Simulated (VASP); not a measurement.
## AlP: potential calculation

AlP (4 atoms in the cell), computed with Kohn-Sham DFT of a periodic cell, LDA, VASP PAW LDA potentials, recommended, no spin polarisation (VASP 6.6.1).

The structure was built on a prototype by a generator; it need not be a known phase.

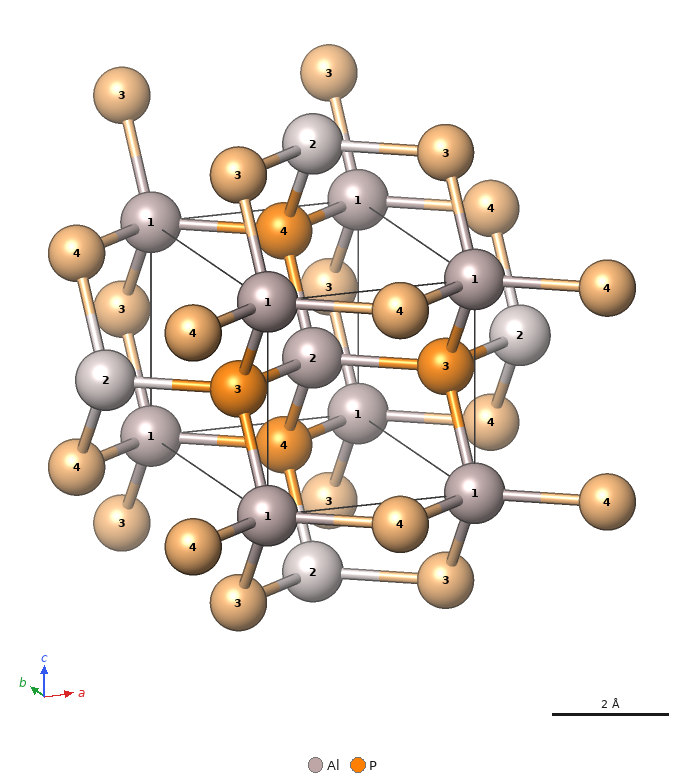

**Figure 1.** The structure (ball-and-stick view of the cell of the calculation, seen slightly off an axis; neighbours outside the cell are drawn fainter; atoms are numbered from 1 in the order of the input).

**INCAR**
```
PREC = Accurate
ENCUT = 220
EDIFF = 1E-6
ISMEAR = 0
SIGMA = 0.02
LREAL = False
LASPH = True
NELM = 80
ALGO = Fast
ISIF = 2
LWAVE = False
LCHARG = True
LVHAR = True
```

**KPOINTS**
```
regular mesh
0
Gamma
  3 2 3
```

**POSCAR**
```
AlP                                     
1.0
    3.8624266839      0.0000000000      0.0000000000
    0.0000000000      5.4622962000      0.0000000000
    0.0000000000      0.0000000000      3.8512560521
  Al              P             
     2     2
Direct
     0.0000000000000000    0.9997800631794226    0.0000000000000000
     0.5000000000000000    0.4997800631794226    0.5000000000000000
     0.0000000000000000    0.2502199368205774    0.5000000000000000
     0.5000000000000000    0.7502199368205774    0.0000000000000000
```

Launch command:
```bash
cat potpaw_LDA.64/Al/POTCAR potpaw_LDA.64/P/POTCAR > POTCAR
mpirun -np 1 vasp_std > vasp.out
```

**OSZICAR**
```
N       E                     dE             d eps       ncg     rms          rms(c)
DAV:   1     0.200580028838E+02    0.20058E+02   -0.35961E+03   192   0.516E+02
DAV:   2    -0.215483004398E+02   -0.41606E+02   -0.37735E+02   296   0.114E+02
DAV:   3    -0.233901160227E+02   -0.18418E+01   -0.18324E+01   236   0.243E+01
DAV:   4    -0.234129663070E+02   -0.22850E-01   -0.22826E-01   244   0.335E+00
DAV:   5    -0.234133766900E+02   -0.41038E-03   -0.41032E-03   240   0.398E-01    0.815E+00
RMM:   6    -0.226315660988E+02    0.78181E+00   -0.12211E+00   192   0.524E+00    0.503E+00
RMM:   7    -0.225115935116E+02    0.11997E+00   -0.10662E+00   197   0.495E+00    0.202E+00
RMM:   8    -0.225031074415E+02    0.84861E-02   -0.22853E-01   194   0.262E+00    0.686E-01
RMM:   9    -0.224916159781E+02    0.11491E-01   -0.38890E-02   217   0.110E+00    0.133E-01
RMM:  10    -0.224930388930E+02   -0.14229E-02   -0.99132E-03   229   0.536E-01    0.236E-01
RMM:  11    -0.224919518584E+02    0.10870E-02   -0.25282E-03   213   0.297E-01    0.474E-02
RMM:  12    -0.224919690570E+02   -0.17199E-04   -0.21413E-04   233   0.103E-01    0.338E-02
RMM:  13    -0.224919566647E+02    0.12392E-04   -0.73769E-05   225   0.486E-02    0.194E-02
RMM:  14    -0.224919490070E+02    0.76577E-05   -0.37321E-05   221   0.330E-02    0.702E-03
RMM:  15    -0.224919489000E+02    0.10698E-06   -0.11355E-05   217   0.190E-02    0.267E-03
RMM:  16    -0.224919490737E+02   -0.17368E-06   -0.15373E-06   143   0.801E-03
   1 F= -.22491949E+02 E0= -.22491949E+02  d E =-.710400E-18
```

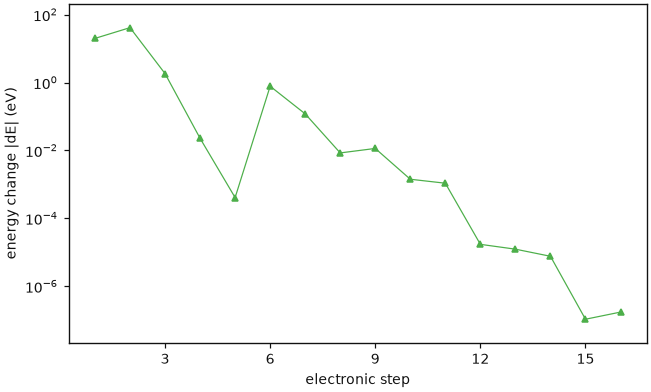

**Figure 2.** Convergence of the self-consistent field: energy change |dE| against the electronic step. It takes 16 electronic steps. The density is held fixed in the first few steps, and dE rises again when its update begins.

**Parts of OUTCAR**
```
PREC = Accurate
   ENCUT = 220
   EDIFF = 1E-6
   ISMEAR = 0
   LREAL = False
   LASPH = True
   NELM = 80
   ISIF = 2

 ion  position               nearest neighbor table
   1  0.000  1.000  0.000-   3 2.36   3 2.36   4 2.36   4 2.36
   2  0.500  0.500  0.500-   4 2.36   4 2.36   3 2.36   3 2.36
   3  0.000  0.250  0.500-   1 2.36   1 2.36   2 2.36   2 2.36
   4  0.500  0.750  0.000-   2 2.36   2 2.36   1 2.36   1 2.36

  LATTYP: Found a simple orthorhombic cell.
 ALAT       =     3.8512560521
 B/A-ratio  =     1.0029005165
 C/A-ratio  =     1.4183155122

  Lattice vectors:

 A1 = (   0.0000000000,   0.0000000000,   3.8512560521)
 A2 = (   3.8624266839,   0.0000000000,   0.0000000000)
 A3 = (   0.0000000000,   5.4622962000,   0.0000000000)

Analysis of symmetry for initial positions (statically):
=====================================================================
 Subroutine PRICEL returns following result:

  LATTYP: Found a body centered orthorhombic cell.
 ALAT       =     3.8512560521
 B/A-ratio  =     1.0029005165
 C/A-ratio  =     1.4183155122

  Lattice vectors:

 A1 = (  -1.9312133419,  -2.7311481000,  -1.9256280261)
 A2 = (   1.9312133419,  -2.7311481000,   1.9256280261)
 A3 = (  -1.9312133419,   2.7311481000,   1.9256280261)

   2 primitive cells build up your supercell.

 Routine SETGRP: Setting up the symmetry group for a
 simple orthorhombic supercell.

 Subroutine GETGRP returns: Found  4 space group operations
 (whereof  4 operations were pure point group operations)
 out of a pool of  8 trial point group operations.

The static configuration has the point symmetry C_2v.

Analysis of symmetry for dynamics (positions and initial velocities):
=====================================================================
 Subroutine PRICEL returns following result:

  LATTYP: Found a body centered orthorhombic cell.
 ALAT       =     3.8512560521
 B/A-ratio  =     1.0029005165
 C/A-ratio  =     1.4183155122

  Lattice vectors:

 A1 = (  -1.9312133419,  -2.7311481000,  -1.9256280261)
 A2 = (   1.9312133419,  -2.7311481000,   1.9256280261)
 A3 = (  -1.9312133419,   2.7311481000,   1.9256280261)

   2 primitive cells build up your supercell.

 Routine SETGRP: Setting up the symmetry group for a
 simple orthorhombic supercell.

 Subroutine GETGRP returns: Found  4 space group operations
 (whereof  4 operations were pure point group operations)
 out of a pool of  8 trial point group operations.

The dynamic configuration has the point symmetry C_2v.

 Subroutine INISYM returns: Found  4 space group operations
 (whereof  4 operations are pure point group operations),
 and found     2 'primitive' translations

----------------------------------------------------------------------------------------

                                     Primitive cell

  volume of cell :      40.6264

  direct lattice vectors                    reciprocal lattice vectors
    -1.931213342 -2.731148100 -1.925628026    -0.258904591 -0.183073192  0.000000000
     1.931213342 -2.731148100  1.925628026     0.000000000 -0.183073192  0.259655548
    -1.931213342  2.731148100  1.925628026    -0.258904591  0.000000000  0.259655548

  length of vectors
     3.859637057  3.859637057  3.859637057     0.317092070  0.317705519  0.366677775

  position of ions in fractional coordinates (direct lattice)
     0.000219937  0.000219937  0.000000000
     0.749780063  0.249780063  0.500000000

  ion indices of the primitive-cell ions
   primitive index   ion index
                 1           1
                 2           4

----------------------------------------------------------------------------------------

 KPOINTS: regular mesh

Automatic generation of k-mesh.
 Grid dimensions read from file:
 generate k-points for:    3    2    3

 Generating k-lattice:

  Cartesian coordinates                     Fractional coordinates (reciprocal lattice)
     0.086301530  0.000000000  0.000000000     0.333333333  0.000000000  0.000000000
     0.000000000  0.091536596  0.000000000     0.000000000  0.500000000  0.000000000
     0.000000000  0.000000000  0.086551849     0.000000000  0.000000000  0.333333333

  Length of vectors
     0.086301530  0.091536596  0.086551849

  Shift w.r.t. Gamma in fractional coordinates (k-lattice)
     0.000000000  0.000000000  0.000000000

 Subroutine IBZKPT returns following result:
 ===========================================

 Found      8 irreducible k-points:

 Following reciprocal coordinates:
            Coordinates               Weight
  0.000000  0.000000  0.000000      1.000000
  0.333333  0.000000  0.000000      2.000000
  0.000000  0.500000  0.000000      1.000000
  0.333333  0.500000  0.000000      2.000000
  0.000000  0.000000  0.333333      2.000000
  0.333333  0.000000  0.333333      4.000000
  0.000000  0.500000  0.333333      2.000000
  0.333333  0.500000  0.333333      4.000000
   k-points           NKPTS =      8   k-points in BZ     NKDIM =      8   number of bands    NBANDS=     12
   number of dos      NEDOS =    301   number of ions     NIONS =      4
   total plane-waves  NPLWV =  11200
   dimension x,y,z NGX =    20 NGY =   28 NGZ =   20
   dimension x,y,z NGXF=    40 NGYF=   56 NGZF=   40
   ions per type =               2   2
   NGX,Y,Z   is equivalent  to a cutoff of   8.61,  8.52,  8.63 a.u.
   NGXF,Y,Z  is equivalent  to a cutoff of  17.22, 17.04, 17.27 a.u.
 SYSTEM =  unknown system
   PREC   = accura    normal or accurate (medium, high low for compatibility)
   ISTART =      0    job   : 0-new  1-cont  2-samecut
   ICHARG =      2    charge: 1-file 2-atom 10-const
   ISPIN  =      1    spin polarized calculation?
   LNONCOLLINEAR =      F non collinear calculations
   LSORBIT =      F    spin-orbit coupling
   LASPH  =      T    aspherical Exc in radial PAW
   ENCUT  =  220.0 eV  16.17 Ry    4.02 a.u.   4.67  6.61  4.66*2*pi/ulx,y,z
   NELM   =     80;   NELMIN=  2; NELMDL= -5     # of ELM steps
   EDIFF  = 0.1E-05   stopping-criterion for ELM
   LREAL  =      F    real-space projection
   EDIFFG = 0.1E-04   stopping-criterion for IOM
   NSW    =      0    number of steps for IOM
   IBRION =     -1    ionic relax: 0-MD 1-quasi-New 2-CG
   NFREE  =      0    steps in history (QN), initial steepest desc. (CG)
   ISIF   =      2    stress and relaxation
   ISYM   =      2    0-nonsym 1-usesym 2-fastsym
   POTIM  = 0.5000    time-step for ionic-motion
   TEBEG  =    0.0;   TEEND  =   0.0 temperature during run
   PSTRESS=    0.0 pullay stress
   NELECT =      16.0000    total number of electrons
   NUPDOWN=      -1.0000    fix difference up-down
   EMIN   =  10.00;   EMAX   =-10.00  energy-range for DOS
   EFERMI =   0.00;   METHOD = LEGACY
   ISMEAR =     0;   SIGMA  =   0.02  broadening in eV -4-tet -1-fermi 0-gaus
   EFERMI_NEDOS =   21; number of points for ismear=-14 and -15
   IALGO  =     68    algorithm
   IMIX   =      4    mixing-type and parameters
     AMIX     =   0.40;   BMIX     =  1.00
     AMIX_MAG =   1.60;   BMIX_MAG =  1.00
  volume/ion in A,a.u.               =      20.31       137.08
  Fermi-wavevector in a.u.,A,eV,Ry     =   0.952435  1.799842 12.342296  0.907133
  Thomas-Fermi vector in A             =   2.080998
   LORBIT       =      0    0 simple, 1 ext, 2 COOP (PROOUT), +10 PAW based schemes
   GGA     = CA    functional components
   LHFCALC =     F    Hartree Fock is set to
   AEXX    =    0.0000 exact exchange contribution
   IVDW    =     0    specifies the selected vdW correction
   LEPSILON=     F    determine dielectric tensor
   LRPA    =     F    only Hartree local field effects (RPA)
 non-spin polarized calculation
 RMM-DIIS sequential band-by-band and
 Gauss-broadening in eV      SIGMA  =   0.02
  energy-cutoff  :      220.00
  volume of cell :       81.25
 maximum number of plane-waves:       609
 NGX is ok and might be reduce to    20
   NGX =  9   NGY = 13   NGZ =  9

 number of electron      16.0000011 magnetization

 Free energy of the ion-electron system (eV)
  ---------------------------------------------------
  ext. energy  EPLUGINS =         0.00000000
  ---------------------------------------------------
  free energy    TOTEN  =       -22.49194907 eV

  energy without entropy =      -22.49194907  energy(sigma->0) =      -22.49194907

 E-fermi :   4.6500     XC(G=0):  -9.4469     alpha+bet :-11.5013

 val. band max:        4.5326520960   @ k =   0.0000   0.0000   0.0000
 cond. band min:       5.9286476038   @ k =   0.0000   0.0000   0.0000
 fundamental gap:      1.3959955078
 Fermi energy:         4.6499784759

 k-point     1 :       0.0000    0.0000    0.0000
  band No.  band energies     occupation
      1      -7.0212      2.00000
      2      -4.6396      2.00000
      3      -0.8793      2.00000
      4       2.3667      2.00000
      5       2.4021      2.00000
      6       4.5048      2.00000
      7       4.5083      2.00000
      8       4.5327      2.00000
      9       5.9286      0.00000
     10       6.8374      0.00000
     11       7.6200      0.00000
     12       8.9707      0.00000

 k-point     2 :       0.3333    0.0000    0.0000
  band No.  band energies     occupation
      1      -6.2369      2.00000
      2      -4.8099      2.00000
      3      -0.4565      2.00000
      4       0.9045      2.00000
      5       1.4120      2.00000
      6       2.8346      2.00000
      7       3.0458      2.00000
      8       4.2232      2.00000
      9       7.2195      0.00000
     10       8.7552      0.00000
     11       9.4346      0.00000
     12       9.7473      0.00000

 k-point     3 :       0.0000    0.5000    0.0000
  band No.  band energies     occupation
      1      -6.1283      2.00000
      2      -6.1283      2.00000
      3       1.5722      2.00000
      4       1.5722      2.00000
      5       3.1921      2.00000
      6       3.1921      2.00000
      7       3.2245      2.00000
      8       3.2245      2.00000
      9       7.2312      0.00000
     10       7.2312      0.00000
     11       8.4670      0.00000
     12       8.4670      0.00000

 k-point     4 :       0.3333    0.5000    0.0000
  band No.  band energies     occupation
      1      -5.5692      2.00000
      2      -5.5692      2.00000
      3      -0.4769      2.00000
      4      -0.4769      2.00000
      5       3.4650      2.00000
      6       3.4650      2.00000
      7       3.6076      2.00000
      8       3.6076      2.00000
      9       7.6865      0.00000
     10       7.6865      0.00000
     11       9.0957      0.00000
     12       9.0957      0.00000

 k-point     5 :       0.0000    0.0000    0.3333
  band No.  band energies     occupation
      1      -6.2313      2.00000
      2      -4.7999      2.00000
      3      -0.4512      2.00000
      4       0.9093      2.00000
      5       1.4208      2.00000
      6       2.8447      2.00000
      7       3.0164      2.00000
      8       4.2020      2.00000
      9       7.1851      0.00000
     10       8.7196      0.00000
     11       9.4156      0.00000
     12       9.7198      0.00000

 k-point     6 :       0.3333    0.0000    0.3333
  band No.  band energies     occupation
      1      -5.5170      2.00000
      2      -4.5963      2.00000
      3      -0.5957      2.00000
      4       0.4472      2.00000
      5       1.5398      2.00000
      6       1.7847      2.00000
      7       2.7469      2.00000
      8       2.7532      2.00000
      9       6.5714      0.00000
     10       7.5586      0.00000
     11       7.7068      0.00000
     12       8.7093      0.00000

 k-point     7 :       0.0000    0.5000    0.3333
  band No.  band energies     occupation
      1      -5.5627      2.00000
      2      -5.5627      2.00000
      3      -0.4646      2.00000
      4      -0.4646      2.00000
      5       3.4587      2.00000
      6       3.4587      2.00000
      7       3.5813      2.00000
      8       3.5813      2.00000
      9       7.6602      0.00000
     10       7.6602      0.00000
     11       9.0965      0.00000
     12       9.0965      0.00000

 k-point     8 :       0.3333    0.5000    0.3333
  band No.  band energies     occupation
      1      -5.0359      2.00000
      2      -5.0359      2.00000
      3      -0.2607      2.00000
      4      -0.2607      2.00000
      5       1.2054      2.00000
      6       1.2054      2.00000
      7       3.0633      2.00000
      8       3.0633      2.00000
      9       8.0564      0.00000
     10       8.0564      0.00000
     11      10.1386      0.00000
     12      10.1392      0.00000

------------------------ aborting loop because EDIFF is reached ----------------------------------------

  FORCE on cell =-STRESS in cart. coord.  units (eV):
  Direction    XX          YY          ZZ          XY          YZ          ZX
  --------------------------------------------------------------------------------------
  -------------------------------------------------------------------------------------
  Total       -0.2089476     -1.6473303     -0.0131063      0.0000000      0.0000000      0.0000000
  in kB       -4.1201229    -32.4827940     -0.2584354      0.0000000      0.0000000      0.0000000
  external PRESSURE =     -12.2871174 kB  Pullay stress =       0.0000000 kB

 VOLUME and BASIS-vectors are now :
 -----------------------------------------------------------------------------
  energy-cutoff  :      220.00
  volume of cell :       81.25
      direct lattice vectors                 reciprocal lattice vectors
     3.862426684  0.000000000  0.000000000     0.258904591  0.000000000  0.000000000
     0.000000000  5.462296200  0.000000000     0.000000000  0.183073192  0.000000000
     0.000000000  0.000000000  3.851256052     0.000000000  0.000000000  0.259655548

 POSITION                                       TOTAL-FORCE (eV/Angst)
 -----------------------------------------------------------------------------------
      0.00000      5.46109      0.00000         0.000000      0.000803      0.000000
      1.93121      2.72995      1.92563         0.000000      0.000803      0.000000
      0.00000      1.36678      1.92563        -0.000000     -0.000803     -0.000000
      1.93121      4.09792      0.00000        -0.000000     -0.000803     -0.000000
 -----------------------------------------------------------------------------------
    total drift:                                0.000000     -0.000060     -0.000000

  FREE ENERGIE OF THE ION-ELECTRON SYSTEM (eV)
  ---------------------------------------------------
  free  energy   TOTEN  =       -22.4919490737 eV

  energy  without entropy=      -22.4919490737  energy(sigma->0) =      -22.49194907
```

**CONTCAR**
```
AlP
   1.00000000000000
     3.8624266838999999    0.0000000000000000    0.0000000000000000
     0.0000000000000000    5.4622961999999999    0.0000000000000000
     0.0000000000000000    0.0000000000000000    3.8512560521000001
  Al              P
     2     2
Direct
     0.0000000000000000    0.9997800631794220    0.0000000000000000
     0.5000000000000000    0.4997800631794220    0.5000000000000000
     0.0000000000000000    0.2502199368205780    0.5000000000000000
     0.5000000000000000    0.7502199368205780    0.0000000000000000

  0.00000000E+00  0.00000000E+00  0.00000000E+00
  0.00000000E+00  0.00000000E+00  0.00000000E+00
  0.00000000E+00  0.00000000E+00  0.00000000E+00
  0.00000000E+00  0.00000000E+00  0.00000000E+00
```

**Key numbers**

- outcome: converged
- space group (tolerance 0.01 Å): Imm2 (44)
- electrons treated: 16
- free energy: −22.4919 eV
- Fermi energy of the self-consistent step: 4.650 eV
- gap on the k-point mesh: 1.40 eV
- pressure: −1.23 GPa
- largest force (length of the vector): 0.001 eV/Å
- hardware: 1 thread of Intel Xeon (Granite Rapids), 64 GiB of memory available, shared host
- wall time: 1.8 s
- peak memory: 0.11 GiB

Checking the settings:

There is a fault in the input of the VASP run above. ENCUT = 220 eV lies below the default cutoff (ENMAX) of the P potential. An incomplete basis shows most in the stress, where it acts as a false pressure (Pulay stress), and so also in a relaxed cell. The usual choice for stresses is about 1.3 times the largest ENMAX.

The run was repeated with this line in the INCAR, and nothing else changed:

```
ENCUT = 340
```

|  | first run | second run |
| --- | --- | --- |
| pressure (GPa) | -1.23 | -0.65 |
| gap on the k mesh (eV) | 1.40 | 1.39 |
| largest force on an atom (eV/Å) | 0.001 | 0.001 |

With the change the pressure rises by 0.58 GPa. As far as this setting goes, the second run's values are the better ones. The other settings and the input cell are as before, and weren't tested.

Both runs used VASP 6.6.1, the later one in a build with local bug fixes that don't change this comparison. The second took 2.2 s on one core of an Intel Xeon 6975P-C, on a shared host.
